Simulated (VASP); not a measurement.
# Al: workfunction calculation (part 1 of 2)

The run: workfunction calculation of Al (slab, 9 atoms in the cell). Method and program: Kohn-Sham DFT of a periodic cell, PBE, VASP PAW PBE potentials, recommended, no spin polarisation (VASP 6.6.1).

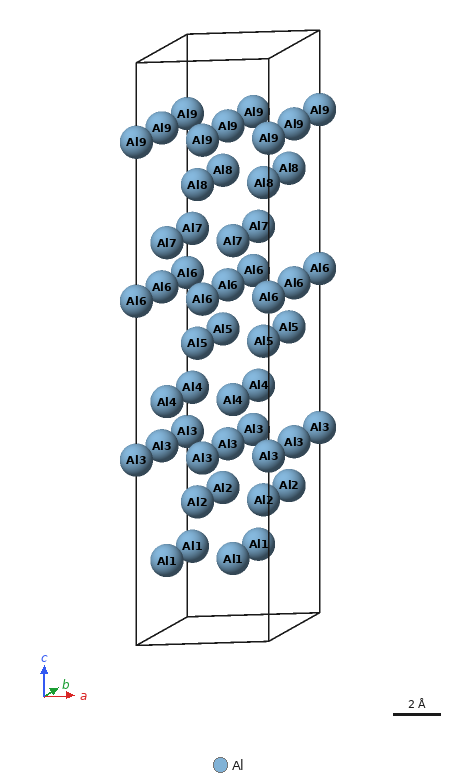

The input geometry (spheres-only view of the 2 × 2 repeat of the cell, with the vacuum cut short, seen slightly off an axis; atoms are numbered from 1 in the order of the input).

INCAR
```
ALGO = Fast
EDIFF = 1E-6
ENCUT = 520
GGA = PE
ISIF = 2
ISMEAR = 1
KPAR = 2
LASPH = T
LCHARG = T
LREAL = F
LVACPOTAV = T
LVHAR = T
LWAVE = F
NELM = 80
PREC = Accurate
SIGMA = 0.1
```

KPOINTS
```
k-points
0
Gamma
  16 16 1
```

POSCAR
```
Al                                      
1.0
    2.8567114000      0.0000000000      0.0000000000
    1.4283557000      2.4739846400      0.0000000000
    0.0000000000      0.0000000000     33.6599607000
  Al            
     9
Direct
     0.3333333300000021    0.3333333300000021    0.2226502454119155
     0.6666666699999979    0.6666666699999979    0.2923564073840269
     0.0000000000000000    0.0000000000000000    0.3612809356941982
     0.3333333300000021    0.3333333300000021    0.4307048301480360
     0.6666666699999979    0.6666666699999979    0.5000000000000000
     0.0000000000000000    0.0000000000000000    0.5692951698519640
     0.3333333300000021    0.3333333300000021    0.6387190643058019
     0.6666666699999979    0.6666666699999979    0.7076435926159732
     0.0000000000000000    0.0000000000000000    0.7773497545880845
```

Machine: 2 threads of Intel Xeon (Granite Rapids), 144 GiB of memory available, shared host.

Launch command:
```bash
cat potpaw_PBE.64/Al/POTCAR > POTCAR
mpirun -np 2 vasp_std > vasp.out
```

OSZICAR
```
N       E                     dE             d eps       ncg     rms          rms(c)
DAV:   1     0.716569359714E+02    0.71657E+02   -0.91614E+03  1080   0.112E+03
DAV:   2    -0.276265822247E+02   -0.99284E+02   -0.95609E+02  1390   0.162E+02
DAV:   3    -0.334635651520E+02   -0.58370E+01   -0.54300E+01  1592   0.354E+01
DAV:   4    -0.338037979792E+02   -0.34023E+00   -0.31524E+00  1782   0.784E+00
DAV:   5    -0.338327388870E+02   -0.28941E-01   -0.25764E-01  1654   0.136E+00    0.416E+00
RMM:   6    -0.359219275210E+02   -0.20892E+01   -0.16923E+01  1458   0.603E+00    0.390E+00
RMM:   7    -0.331892784558E+02    0.27326E+01   -0.46111E+00  1408   0.370E+00    0.210E+00
RMM:   8    -0.330633629924E+02    0.12592E+00   -0.58704E-01  1327   0.237E+00    0.772E-01
RMM:   9    -0.330271199023E+02    0.36243E-01   -0.11507E-01  1433   0.124E+00    0.278E-01
RMM:  10    -0.330269635432E+02    0.15636E-03   -0.39092E-02  1412   0.636E-01    0.146E-01
RMM:  11    -0.330257556890E+02    0.12079E-02   -0.17539E-02  1408   0.386E-01    0.819E-02
RMM:  12    -0.330251677985E+02    0.58789E-03   -0.39197E-03  1520   0.213E-01    0.385E-02
RMM:  13    -0.330253751612E+02   -0.20736E-03   -0.32556E-03  1442   0.135E-01    0.351E-02
RMM:  14    -0.330253396027E+02    0.35558E-04   -0.39358E-04  1408   0.681E-02    0.202E-02
RMM:  15    -0.330254215206E+02   -0.81918E-04   -0.10622E-03  1429   0.696E-02    0.175E-02
RMM:  16    -0.330254830303E+02   -0.61510E-04   -0.37434E-04  1334   0.454E-02    0.756E-03
RMM:  17    -0.330255521215E+02   -0.69091E-04   -0.60682E-05  1201   0.260E-02    0.346E-03
RMM:  18    -0.330256174572E+02   -0.65336E-04   -0.25791E-05  1153   0.142E-02    0.478E-03
RMM:  19    -0.330256918545E+02   -0.74397E-04   -0.23369E-05  1153   0.119E-02    0.352E-03
RMM:  20    -0.330257173879E+02   -0.25533E-04   -0.86149E-06  1057   0.889E-03    0.199E-03
RMM:  21    -0.330257397619E+02   -0.22374E-04   -0.36520E-06   947   0.615E-03    0.828E-04
RMM:  22    -0.330257459716E+02   -0.62097E-05   -0.16154E-06   838   0.442E-03    0.629E-04
RMM:  23    -0.330257467199E+02   -0.74826E-06   -0.39058E-07   655   0.312E-03
   1 F= -.33025747E+02 E0= -.33026274E+02  d E =0.158076E-02
```

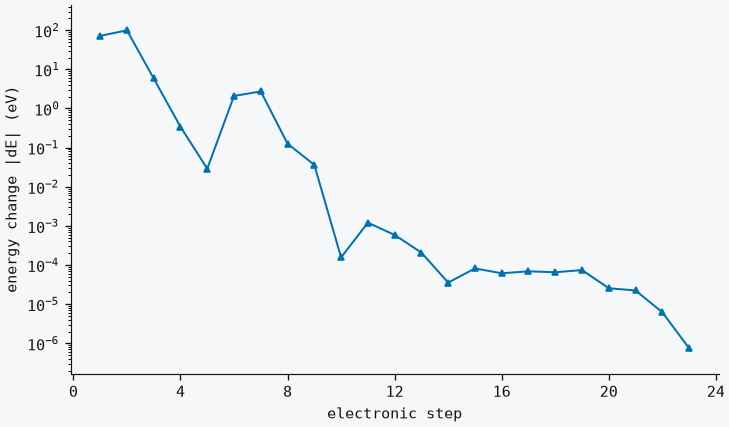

Convergence of the self-consistent field: energy change |dE| against the electronic step. It takes 23 electronic steps. The density is held fixed in the first few steps, and dE rises again when its update begins.

Parts of OUTCAR
```
EDIFF = 1E-6
   ENCUT = 520
   GGA = PE
   ISIF = 2
   ISMEAR = 1
   LASPH = T
   LREAL = F
   NELM = 80
   PREC = Accurate

 ion  position               nearest neighbor table
   1  0.333  0.333  0.223-   2 2.87   2 2.87   2 2.87
   2  0.667  0.667  0.292-   3 2.85   3 2.85   3 2.85   1 2.87   1 2.87   1 2.87
   3  0.000  0.000  0.361-   2 2.85   2 2.85   2 2.85   4 2.86   4 2.86   4 2.86
   4  0.333  0.333  0.431-   5 2.86   5 2.86   5 2.86   3 2.86   3 2.86   3 2.86
   5  0.667  0.667  0.500-   4 2.86   4 2.86   6 2.86   6 2.86   6 2.86   4 2.86
   6  0.000  0.000  0.569-   5 2.86   5 2.86   5 2.86   7 2.86   7 2.86   7 2.86
   7  0.333  0.333  0.639-   8 2.85   8 2.85   8 2.85   6 2.86   6 2.86   6 2.86
   8  0.667  0.667  0.708-   7 2.85   7 2.85   7 2.85   9 2.87   9 2.87   9 2.87
   9  0.000  0.000  0.777-   8 2.87   8 2.87   8 2.87

  LATTYP: Found a hexagonal cell.
 ALAT       =     2.8567113968
 C/A-ratio  =    11.7827655736

  Lattice vectors:

 A1 = (  -1.4283557000,  -2.4739846400,   0.0000000000)
 A2 = (   2.8567114000,   0.0000000000,   0.0000000000)
 A3 = (   0.0000000000,   0.0000000000,  33.6599607000)

Analysis of symmetry for initial positions (statically):
=====================================================================
 Subroutine PRICEL returns:
 Original cell was already a primitive cell.

 Routine SETGRP: Setting up the symmetry group for a
 hexagonal supercell.

 Subroutine GETGRP returns: Found 12 space group operations
 (whereof  6 operations were pure point group operations)
 out of a pool of 24 trial point group operations.

The static configuration has the point symmetry C_3v.
 The point group associated with its full space group is D_3d.

Analysis of symmetry for dynamics (positions and initial velocities):
=====================================================================
 Subroutine PRICEL returns:
 Original cell was already a primitive cell.

 Routine SETGRP: Setting up the symmetry group for a
 hexagonal supercell.

 Subroutine GETGRP returns: Found 12 space group operations
 (whereof  6 operations were pure point group operations)
 out of a pool of 24 trial point group operations.

The dynamic configuration has the point symmetry C_3v.
 The point group associated with its full space group is D_3d.

 Subroutine INISYM returns: Found 12 space group operations
 (whereof  6 operations are pure point group operations),
 and found     1 'primitive' translations

----------------------------------------------------------------------------------------

                                     Primitive cell

  volume of cell :     237.8904

  direct lattice vectors                    reciprocal lattice vectors
     2.856711400  0.000000000  0.000000000     0.350052861 -0.202103114  0.000000000
     1.428355700  2.473984640  0.000000000     0.000000000  0.404206228  0.000000000
     0.000000000  0.000000000 33.659960700     0.000000000  0.000000000  0.029708888

  length of vectors
     2.856711400  2.856711397 33.659960700     0.404206228  0.404206228  0.029708888

  position of ions in fractional coordinates (direct lattice)
     0.333333330  0.333333330  0.222650245
     0.666666670  0.666666670  0.292356407
     0.000000000  0.000000000  0.361280936
     0.333333330  0.333333330  0.430704830
     0.666666670  0.666666670  0.500000000
     0.000000000  0.000000000  0.569295170
     0.333333330  0.333333330  0.638719064
     0.666666670  0.666666670  0.707643593
     0.000000000  0.000000000  0.777349755

  ion indices of the primitive-cell ions
   primitive index   ion index
                 1           1
                 2           2
                 3           3
                 4           4
                 5           5
                 6           6
                 7           7
                 8           8
                 9           9

----------------------------------------------------------------------------------------

 KPOINTS: k-points

Automatic generation of k-mesh.
 Grid dimensions read from file:
 generate k-points for:   16   16    1

 Generating k-lattice:

  Cartesian coordinates                     Fractional coordinates (reciprocal lattice)
     0.021878304 -0.012631445  0.000000000     0.062500000  0.000000000  0.000000000
     0.000000000  0.025262889  0.000000000     0.000000000  0.062500000  0.000000000
     0.000000000  0.000000000  0.029708888     0.000000000  0.000000000  1.000000000

  Length of vectors
     0.025262889  0.025262889  0.029708888

  Shift w.r.t. Gamma in fractional coordinates (k-lattice)
     0.000000000  0.000000000  0.000000000

 Subroutine IBZKPT returns following result:
 ===========================================

 Found     30 irreducible k-points:

 Following reciprocal coordinates:
            Coordinates               Weight
  0.000000  0.000000  0.000000      1.000000
  0.062500 -0.000000  0.000000      6.000000
  0.125000 -0.000000  0.000000      6.000000
  0.187500 -0.000000  0.000000      6.000000
  0.250000 -0.000000  0.000000      6.000000
  0.312500 -0.000000  0.000000      6.000000
  0.375000 -0.000000  0.000000      6.000000
  0.437500 -0.000000  0.000000      6.000000
  0.500000 -0.000000  0.000000      3.000000
  0.125000  0.062500  0.000000      6.000000
  0.187500  0.062500  0.000000     12.000000
  0.250000  0.062500  0.000000     12.000000
  0.312500  0.062500  0.000000     12.000000
  0.375000  0.062500  0.000000     12.000000
  0.437500  0.062500  0.000000     12.000000
  0.500000  0.062500  0.000000     12.000000
  0.250000  0.125000  0.000000      6.000000
  0.312500  0.125000  0.000000     12.000000
  0.375000  0.125000  0.000000     12.000000
  0.437500  0.125000  0.000000     12.000000
  0.500000  0.125000  0.000000     12.000000
 -0.437500  0.125000  0.000000      6.000000
  0.375000  0.187500  0.000000      6.000000
  0.437500  0.187500  0.000000     12.000000
 [... further k-points ...]
```

(Continued in part 2 of 2.)

Run time: the VASP run behind this took 1.7 min of wall time on 2 MPI ranks of Intel Xeon 6975P-C (Granite Rapids). The machine was shared, so the time is rough.

Checking the settings:

There is a warning in the output of the VASP run above:

```
Your highest band is occupied at some k-points! Unless you are
performing a calculation for an insulator or semiconductor, without
unoccupied bands, you have included TOO FEW BANDS!! Please increase
the parameter NBANDS in file INCAR to ensure that the highest band
is unoccupied at all k-points. It is always recommended to include
a few unoccupied bands to accelerate the convergence of
molecular-dynamics runs (even for insulators or semiconductors),
since the presence of unoccupied bands improves wavefunction
prediction and helps to suppress 'band-crossings'.
```

With 18 bands the highest one wasn't always empty. A run without an empty band can't tell whether further states should be occupied, and if they should, its results are off.

The run was repeated with this line in the INCAR, and nothing else changed:

```
NBANDS = 26
```

The warning no longer appears.

|  | first run | second run |
| --- | --- | --- |
| energy per atom, σ → 0 (eV) | -3.6696 | -3.6696 |

Here the values hardly move, which could only be known by checking.

Both runs used VASP 6.6.1, the later one in a build with local bug fixes. The second took 284 s on one core of an Intel Xeon 6975P-C, on a shared host.
